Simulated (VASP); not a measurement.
Geometry relaxation of SrTiO3 (part 3 of 6)

SrTiO3 (P4/mmm, 5 atoms in the cell); Kohn-Sham DFT of a periodic cell, LDA, VASP PAW LDA potentials, recommended, no spin polarisation (VASP 6.6.1); cutoff 220 eV, 3×3×4 k-mesh, Gaussian smearing of 0.02 eV. The structure was built on a prototype by a generator; it need not be a known phase.

Geometry of the input (Å; fractional positions):
```
4.0281  0.0000  0.0000
0.0000  4.0281  0.0000
0.0000  0.0000  3.7786
Sr 0.0000  0.0000  0.0000
Ti 0.5000  0.5000  0.5000
O  0.5000  0.5000  0.0000
O  0.5000  0.0000  0.5000
O  0.0000  0.5000  0.5000
```

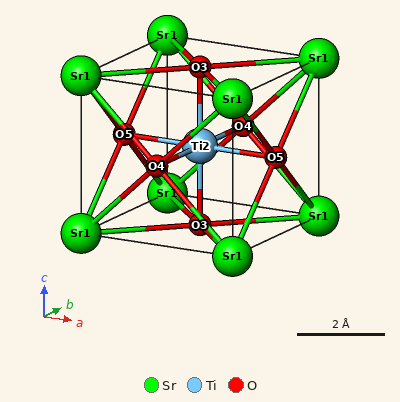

The starting structure (ball-and-stick view of the cell of the calculation, seen at an oblique angle; atoms are numbered from 1 in the order of the input).

## OSZICAR, continued
```
RMM:   7    -0.479603948152E+02   -0.55563E-04   -0.50782E-04   614   0.122E-01    0.348E-02
RMM:   8    -0.479604202788E+02   -0.25464E-04   -0.27250E-04   594   0.825E-02    0.139E-02
RMM:   9    -0.479604299403E+02   -0.96614E-05   -0.15281E-04   550   0.501E-02    0.758E-03
RMM:  10    -0.479604287050E+02    0.12353E-05   -0.15253E-05   442   0.334E-02    0.789E-03
RMM:  11    -0.479604352899E+02   -0.65849E-05   -0.91191E-05   404   0.272E-02    0.140E-02
RMM:  12    -0.479604291613E+02    0.61286E-05    0.30722E-05   372   0.262E-02    0.498E-03
RMM:  13    -0.479604347276E+02   -0.55663E-05   -0.82546E-05   339   0.213E-02    0.282E-03
RMM:  14    -0.479604275956E+02    0.71319E-05    0.45699E-05   279   0.189E-02    0.301E-03
RMM:  15    -0.479604341060E+02   -0.65104E-05   -0.92058E-05   245   0.173E-02    0.273E-03
RMM:  16    -0.479604262574E+02    0.78487E-05    0.52195E-05   241   0.170E-02    0.268E-03
RMM:  17    -0.479604341446E+02   -0.78872E-05   -0.10637E-04   223   0.160E-02    0.238E-03
RMM:  18    -0.479604258157E+02    0.83289E-05    0.56463E-05   231   0.157E-02    0.192E-03
RMM:  19    -0.479604351631E+02   -0.93473E-05   -0.12136E-04   226   0.153E-02    0.158E-03
RMM:  20    -0.479604266740E+02    0.84891E-05    0.58384E-05   209   0.147E-02    0.119E-03
RMM:  21    -0.479604374484E+02   -0.10774E-04   -0.13556E-04   195   0.143E-02    0.566E-04
RMM:  22    -0.479604289570E+02    0.84914E-05    0.58745E-05   187   0.141E-02    0.445E-04
RMM:  23    -0.479604410228E+02   -0.12066E-04   -0.14816E-04   165   0.137E-02    0.352E-04
RMM:  24    -0.479604326488E+02    0.83741E-05    0.58113E-05   168   0.136E-02    0.459E-04
RMM:  25    -0.479604457881E+02   -0.13139E-04   -0.15809E-04   152   0.129E-02    0.326E-04
RMM:  26    -0.479604376915E+02    0.80966E-05    0.56259E-05   157   0.131E-02    0.463E-04
RMM:  27    -0.479604517262E+02   -0.14035E-04   -0.16616E-04   147   0.127E-02    0.321E-04
RMM:  28    -0.479604439965E+02    0.77297E-05    0.53737E-05   144   0.126E-02    0.452E-04
RMM:  29    -0.479604586450E+02   -0.14648E-04   -0.17108E-04   141   0.122E-02    0.353E-04
RMM:  30    -0.479604513695E+02    0.72755E-05    0.50630E-05   144   0.120E-02    0.444E-04
RMM:  31    -0.479604663010E+02   -0.14932E-04   -0.17241E-04   133   0.117E-02    0.462E-04
RMM:  32    -0.479604595503E+02    0.67507E-05    0.46865E-05   141   0.118E-02    0.462E-04
RMM:  33    -0.479604744755E+02   -0.14925E-04   -0.17084E-04   147   0.115E-02    0.622E-04
RMM:  34    -0.479604682705E+02    0.62050E-05    0.43089E-05   130   0.110E-02    0.503E-04
RMM:  35    -0.479604828513E+02   -0.14581E-04   -0.16562E-04   131   0.109E-02    0.748E-04
RMM:  36    -0.479604772260E+02    0.56253E-05    0.38773E-05   128   0.109E-02    0.620E-04
RMM:  37    -0.479604912239E+02   -0.13998E-04   -0.15808E-04   131   0.106E-02    0.912E-04
RMM:  38    -0.479604861814E+02    0.50425E-05    0.34693E-05   134   0.104E-02    0.791E-04
RMM:  39    -0.479604993512E+02   -0.13170E-04   -0.14797E-04   121   0.985E-03    0.115E-03
RMM:  40    -0.479604948732E+02    0.44781E-05    0.30626E-05   132   0.100E-02    0.986E-04
RMM:  41    -0.479605070786E+02   -0.12205E-04   -0.13673E-04   124   0.942E-03    0.138E-03
RMM:  42    -0.479605031362E+02    0.39424E-05    0.26878E-05   118   0.922E-03    0.122E-03
RMM:  43    -0.479605142809E+02   -0.11145E-04   -0.12435E-04   120   0.896E-03    0.165E-03
RMM:  44    -0.479605108822E+02    0.33986E-05    0.22891E-05   124   0.890E-03    0.146E-03
RMM:  45    -0.479605209216E+02   -0.10039E-04   -0.11180E-04   116   0.850E-03    0.190E-03
RMM:  46    -0.479605180308E+02    0.28909E-05    0.19198E-05   125   0.834E-03    0.172E-03
RMM:  47    -0.479605269687E+02   -0.89379E-05   -0.99254E-05   127   0.805E-03    0.217E-03
RMM:  48    -0.479605245142E+02    0.24545E-05    0.16092E-05   117   0.799E-03    0.200E-03
RMM:  49    -0.479605323801E+02   -0.78659E-05   -0.87298E-05   115   0.771E-03    0.240E-03
RMM:  50    -0.479605303056E+02    0.20745E-05    0.13379E-05   119   0.765E-03    0.225E-03
RMM:  51    -0.479605371719E+02   -0.68663E-05   -0.76118E-05   120   0.727E-03    0.262E-03
RMM:  52    -0.479605354345E+02    0.17374E-05    0.11042E-05   115   0.709E-03    0.246E-03
RMM:  53    -0.479605413822E+02   -0.59476E-05   -0.65891E-05   111   0.680E-03    0.284E-03
RMM:  54    -0.479605399349E+02    0.14472E-05    0.90339E-06   120   0.667E-03    0.270E-03
RMM:  55    -0.479605450502E+02   -0.51152E-05   -0.56570E-05   103   0.616E-03    0.304E-03
RMM:  56    -0.479605437916E+02    0.12586E-05    0.78743E-06   103   0.630E-03    0.289E-03
RMM:  57    -0.479605481854E+02   -0.43938E-05   -0.48679E-05   112   0.614E-03    0.322E-03
RMM:  58    -0.479605471188E+02    0.10666E-05    0.66735E-06   113   0.588E-03    0.305E-03
RMM:  59    -0.479605510464E+02   -0.39276E-05   -0.43415E-05   110   0.572E-03    0.335E-03
RMM:  60    -0.479605499538E+02    0.10926E-05    0.73145E-06    97   0.530E-03    0.320E-03
RMM:  61    -0.479605531639E+02   -0.32102E-05   -0.35633E-05   105   0.522E-03    0.350E-03
RMM:  62    -0.479605522440E+02    0.91993E-06    0.61585E-06    98   0.523E-03
   6 F= -.47960552E+02 E0= -.47960552E+02  d E =-.275099E+01
       N       E                     dE             d eps       ncg     rms          rms(c)
DAV:   1    -0.479623811339E+02   -0.18280E-02   -0.95359E-02   512   0.325E+00    0.457E-01
RMM:   2    -0.479611291859E+02    0.12519E-02   -0.58791E-03   479   0.613E-01    0.212E-01
RMM:   3    -0.479607763842E+02    0.35280E-03   -0.24559E-03   501   0.337E-01    0.718E-02
RMM:   4    -0.479607638000E+02    0.12584E-04   -0.49639E-04   553   0.141E-01    0.329E-02
RMM:   5    -0.479607720468E+02   -0.82468E-05   -0.19291E-04   575   0.749E-02    0.219E-02
RMM:   6    -0.479607782710E+02   -0.62242E-05   -0.66627E-05   565   0.382E-02    0.170E-02
RMM:   7    -0.479607802485E+02   -0.19776E-05   -0.16427E-05   471   0.233E-02    0.717E-03
RMM:   8    -0.479607813493E+02   -0.11007E-05   -0.10798E-05   393   0.165E-02    0.302E-03
RMM:   9    -0.479607814962E+02   -0.14691E-06   -0.32504E-06   316   0.111E-02
   7 F= -.47960781E+02 E0= -.47960781E+02  d E =-.275122E+01
       N       E                     dE             d eps       ncg     rms          rms(c)
DAV:   1    -0.479631487602E+02   -0.23674E-02   -0.22312E-01   504   0.498E+00    0.698E-01
RMM:   2    -0.479602142298E+02    0.29345E-02   -0.13170E-02   474   0.930E-01    0.325E-01
RMM:   3    -0.479593584447E+02    0.85579E-03   -0.55261E-03   493   0.509E-01    0.117E-01
RMM:   4    -0.479593309953E+02    0.27449E-04   -0.11671E-03   555   0.214E-01    0.505E-02
RMM:   5    -0.479593463936E+02   -0.15398E-04   -0.41966E-04   571   0.109E-01    0.324E-02
RMM:   6    -0.479593602063E+02   -0.13813E-04   -0.14913E-04   585   0.553E-02    0.253E-02
RMM:   7    -0.479593642717E+02   -0.40654E-05   -0.35338E-05   538   0.323E-02    0.112E-02
RMM:   8    -0.479593664544E+02   -0.21827E-05   -0.20434E-05   476   0.224E-02    0.395E-03
RMM:   9    -0.479593669341E+02   -0.47972E-06   -0.80853E-06   356   0.137E-02
   8 F= -.47959367E+02 E0= -.47959367E+02  d E =0.141456E-02
       N       E                     dE             d eps       ncg     rms          rms(c)
DAV:   1    -0.479630215614E+02   -0.36551E-02   -0.11826E-01   504   0.362E+00    0.508E-01
RMM:   2    -0.479614665270E+02    0.15550E-02   -0.69882E-03   475   0.677E-01    0.236E-01
RMM:   3    -0.479610086806E+02    0.45785E-03   -0.29635E-03   490   0.373E-01    0.822E-02
RMM:   4    -0.479609972567E+02    0.11424E-04   -0.61258E-04   549   0.154E-01    0.362E-02
RMM:   5    -0.479610056428E+02   -0.83861E-05   -0.22051E-04   572   0.790E-02    0.230E-02
RMM:   6    -0.479610127550E+02   -0.71122E-05   -0.76789E-05   572   0.395E-02    0.179E-02
RMM:   7    -0.479610148664E+02   -0.21115E-05   -0.17801E-05   452   0.233E-02    0.812E-03
RMM:   8    -0.479610160469E+02   -0.11804E-05   -0.11767E-05   413   0.168E-02    0.303E-03
RMM:   9    -0.479610161782E+02   -0.13138E-06   -0.32841E-06   318   0.102E-02
   9 F= -.47961016E+02 E0= -.47961016E+02  d E =-.234682E-03
```

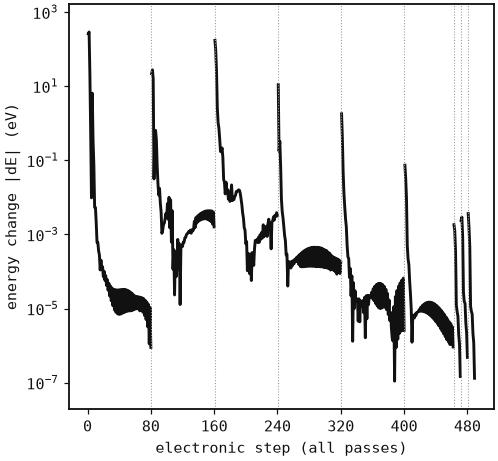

Convergence of the self-consistent field: energy change |dE| against the electronic step. Each stretch between dotted lines is the SCF of one geometry step of a relaxation. The 9 ionic steps take 9 to 80 electronic steps each. The density is held fixed in the first few steps, and dE rises again when its update begins.

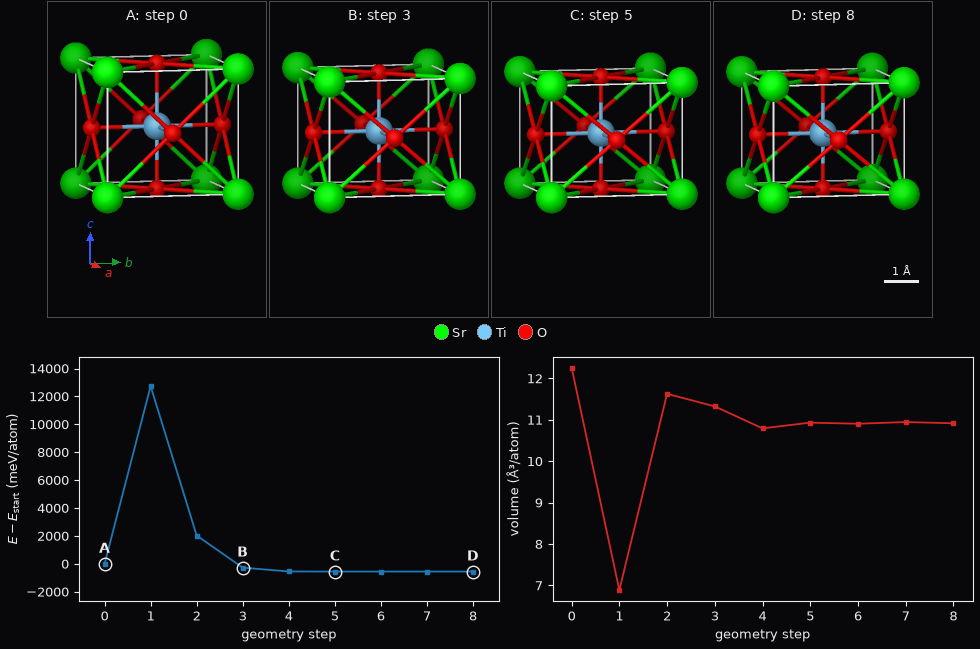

Frames of the relaxation (ball-and-stick view of the cell of the calculation, seen slightly off an axis) above the curves, on which the letters mark them (steps are counted from 0).

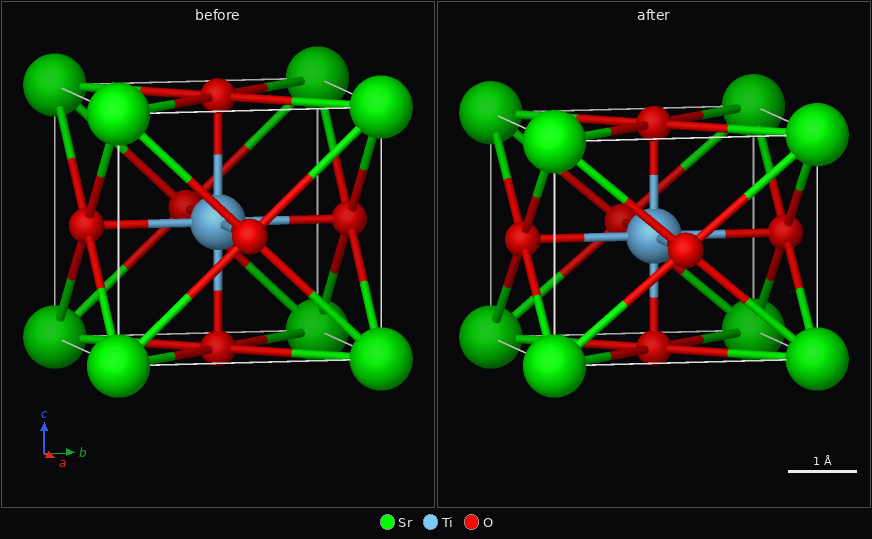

Before (left) and after (right) the relaxation, at one scale (ball-and-stick view of the cell of the calculation, seen slightly off an axis). Over 8 geometry steps the energy falls by 550 meV per atom. All forces vanish by symmetry, so only the cell relaxes. The atoms keep their places relative to the cell (all moves are under 0.005 Å). The drawn cell changes as follows: a = b stay at 4.028 Å, c 3.779 → 3.364 Å (−11.0 %); the volume changes by −11.0 %. Among the contacts that change: Ti2–O3 1.889 → 1.682 Å, Sr1–O4 2.761 → 2.624 Å. Among the angles that change: Sr1–O4–Sr1 93.7° → 100.3°, Sr1–O4–Sr1 86.3° → 79.7°. The space group stays P4/mmm (No. 123). (Atoms are counted from 1 in the order of the input.)

## Parts of OUTCAR
```
SYSTEM = SrTiO3
   EDIFF = 1E-6
   EDIFFG = -0.01
   ENCUT = 220
   IBRION = 2
   ISIF = 3
   ISMEAR = 0
   LASPH = .True.
   LREAL = .False.
   NELM = 80
   NSW = 60
   PREC = Accurate

 ion  position               nearest neighbor table
   1  0.000  0.000  0.000-   4 2.76   5 2.76   4 2.76   5 2.76   5 2.76   5 2.76   4 2.76   4 2.76
                             3 2.85   3 2.85   3 2.85   3 2.85   2 3.42   2 3.42   2 3.42   2 3.42
   2  0.500  0.500  0.500-   3 1.89   3 1.89   5 2.01   4 2.01   4 2.01   5 2.01   1 3.42   1 3.42
                             1 3.42   1 3.42   1 3.42   1 3.42   1 3.42   1 3.42
   3  0.500  0.500  0.000-   2 1.89   2 1.89   1 2.85   1 2.85   1 2.85   1 2.85
   4  0.500  0.000  0.500-   2 2.01   2 2.01   1 2.76   1 2.76   1 2.76   1 2.76
   5  0.000  0.500  0.500-   2 2.01   2 2.01   1 2.76   1 2.76   1 2.76   1 2.76

  LATTYP: Found a simple tetragonal cell.
 ALAT       =     4.0280833650
 C/A-ratio  =     0.9380632894

  Lattice vectors:

 A1 = (   4.0280833650,   0.0000000000,   0.0000000000)
 A2 = (   0.0000000000,   4.0280833650,   0.0000000000)
 A3 = (   0.0000000000,   0.0000000000,   3.7785971313)

Analysis of symmetry for initial positions (statically):
=====================================================================
 Subroutine PRICEL returns:
 Original cell was already a primitive cell.

 Routine SETGRP: Setting up the symmetry group for a
 simple tetragonal supercell.

 Subroutine GETGRP returns: Found 16 space group operations
 (whereof 16 operations were pure point group operations)
 out of a pool of 16 trial point group operations.

The static configuration has the point symmetry D_4h.

Analysis of symmetry for dynamics (positions and initial velocities):
=====================================================================
 Subroutine PRICEL returns:
 Original cell was already a primitive cell.

 Routine SETGRP: Setting up the symmetry group for a
 simple tetragonal supercell.

 Subroutine GETGRP returns: Found 16 space group operations
 (whereof 16 operations were pure point group operations)
 out of a pool of 16 trial point group operations.

The dynamic configuration has the point symmetry D_4h.

 Subroutine INISYM returns: Found 16 space group operations
 (whereof 16 operations are pure point group operations),
 and found     1 'primitive' translations

----------------------------------------------------------------------------------------

                                     Primitive cell

  volume of cell :      61.3095

  direct lattice vectors                    reciprocal lattice vectors
     4.028083365  0.000000000  0.000000000     0.248257027  0.000000000  0.000000000
     0.000000000  4.028083365  0.000000000     0.000000000  0.248257027  0.000000000
     0.000000000  0.000000000  3.778597131     0.000000000  0.000000000  0.264648483

  length of vectors
     4.028083365  4.028083365  3.778597131     0.248257027  0.248257027  0.264648483

  position of ions in fractional coordinates (direct lattice)
     0.000000000  0.000000000  0.000000000
     0.500000000  0.500000000  0.500000000
     0.500000000  0.500000000  0.000000000
     0.500000000  0.000000000  0.500000000
     0.000000000  0.500000000  0.500000000

  ion indices of the primitive-cell ions
   primitive index   ion index
                 1           1
                 2           2
                 3           3
                 4           4
                 5           5

----------------------------------------------------------------------------------------

 KPOINTS: k-points

Automatic generation of k-mesh.
 Grid dimensions read from file:
 generate k-points for:    3    3    4

 Generating k-lattice:

  Cartesian coordinates                     Fractional coordinates (reciprocal lattice)
     0.082752342  0.000000000  0.000000000     0.333333333  0.000000000  0.000000000
     0.000000000  0.082752342  0.000000000     0.000000000  0.333333333  0.000000000
     0.000000000  0.000000000  0.066162121     0.000000000  0.000000000  0.250000000

  Length of vectors
     0.082752342  0.082752342  0.066162121

  Shift w.r.t. Gamma in fractional coordinates (k-lattice)
     0.000000000  0.000000000  0.000000000

 Subroutine IBZKPT returns following result:
 ===========================================

 Found      9 irreducible k-points:

 Following reciprocal coordinates:
            Coordinates               Weight
  0.000000  0.000000  0.000000      1.000000
  0.333333  0.000000  0.000000      4.000000
  0.333333  0.333333  0.000000      4.000000
  0.000000  0.000000  0.250000      2.000000
  0.333333  0.000000  0.250000      8.000000
  0.333333  0.333333  0.250000      8.000000
  0.000000  0.000000  0.500000      1.000000
  0.333333  0.000000  0.500000      4.000000
  0.333333  0.333333  0.500000      4.000000
   k-points           NKPTS =      9   k-points in BZ     NKDIM =      9   number of bands    NBANDS=     24
   number of dos      NEDOS =    301   number of ions     NIONS =      5
   total plane-waves  NPLWV =   7200
   dimension x,y,z NGX =    20 NGY =   20 NGZ =   18
   dimension x,y,z NGXF=    40 NGYF=   40 NGZF=   36
   ions per type =               1   1   3
   NGX,Y,Z   is equivalent  to a cutoff of   8.25,  8.25,  7.92 a.u.
   NGXF,Y,Z  is equivalent  to a cutoff of  16.51, 16.51, 15.84 a.u.
 SYSTEM =  SrTiO3
   PREC   = accura    normal or accurate (medium, high low for compatibility)
   ISTART =      0    job   : 0-new  1-cont  2-samecut
   ICHARG =      2    charge: 1-file 2-atom 10-const
   ISPIN  =      1    spin polarized calculation?
   LNONCOLLINEAR =      F non collinear calculations
   LSORBIT =      F    spin-orbit coupling
   LASPH  =      T    aspherical Exc in radial PAW
   ENCUT  =  220.0 eV  16.17 Ry    4.02 a.u.   4.87  4.87  4.57*2*pi/ulx,y,z
   NELM   =     80;   NELMIN=  2; NELMDL= -5     # of ELM steps
   EDIFF  = 0.1E-05   stopping-criterion for ELM
   LREAL  =      F    real-space projection
   EDIFFG = -.1E-01   stopping-criterion for IOM
   NSW    =     60    number of steps for IOM
   IBRION =      2    ionic relax: 0-MD 1-quasi-New 2-CG
   NFREE  =      1    steps in history (QN), initial steepest desc. (CG)
   ISIF   =      3    stress and relaxation
   ISYM   =      2    0-nonsym 1-usesym 2-fastsym
   POTIM  = 0.5000    time-step for ionic-motion
   TEBEG  =    0.0;   TEEND  =   0.0 temperature during run
   PSTRESS=    0.0 pullay stress
   NELECT =      40.0000    total number of electrons
   NUPDOWN=      -1.0000    fix difference up-down
   EMIN   =  10.00;   EMAX   =-10.00  energy-range for DOS
   EFERMI =   0.00;   METHOD = LEGACY
   ISMEAR =     0;   SIGMA  =   0.02  broadening in eV -4-tet -1-fermi 0-gaus
   EFERMI_NEDOS =   21; number of points for ismear=-14 and -15
   IALGO  =     68    algorithm
   IMIX   =      4    mixing-type and parameters
     AMIX     =   0.40;   BMIX     =  1.00
     AMIX_MAG =   1.60;   BMIX_MAG =  1.00
  volume/ion in A,a.u.               =      12.26        82.75
  Fermi-wavevector in a.u.,A,eV,Ry     =   1.419882  2.683188 27.430238  2.016066
  Thomas-Fermi vector in A             =   2.540856
   LORBIT       =      0    0 simple, 1 ext, 2 COOP (PROOUT), +10 PAW based schemes
   GGA     = CA    functional components
   LHFCALC =     F    Hartree Fock is set to
   AEXX    =    0.0000 exact exchange contribution
   IVDW    =     0    specifies the selected vdW correction
   LEPSILON=     F    determine dielectric tensor
   LRPA    =     F    only Hartree local field effects (RPA)
 conjugate gradient relaxation of ions
 non-spin polarized calculation
```

(Continued in part 4 of 6.)

Run time: the LDA cell relaxation behind this (5 atoms in its input) needed 61 s of wall time on one MPI rank of Intel Xeon 6975P-C (Granite Rapids). The command was `mpirun -np 1 vasp_std > vasp.out`. The host was shared with other jobs.

Refining the calculation:

A setting needs another look in the VASP run above. ENCUT = 220 eV lies below the default cutoff (ENMAX) of the O potential. An incomplete basis shows most in the stress, where it acts as a false pressure (Pulay stress), and so also in a relaxed cell. The usual choice for stresses is about 1.3 times the largest ENMAX.

The run was repeated with this line in the INCAR, and nothing else changed:

```
ENCUT = 520
```

|  | first run | second run |
| --- | --- | --- |
| relaxed volume per atom (Å³) | 10.92 | 12.26 |
| relaxed length of the third cell vector (Å) | 3.364 | 3.777 |
| gap on the k mesh (eV) | 1.98 | 1.84 |

With the change the relaxed volume per atom grows by 1.34 Å³ (12 %) and the gap falls by 0.14 eV. As far as this setting goes, the second run's values are the better ones. The other settings and the input cell are as before, and weren't tested. The table's cell vectors are those of the input file, which needn't be the axes named or drawn above. Both runs hold part of the cell fixed (LATTICE_CONSTRAINTS).

Both runs used VASP 6.6.1, the later one in a build with local bug fixes that don't change this comparison. The second took 35 s on one core of an Intel Xeon 6975P-C, on a shared host.
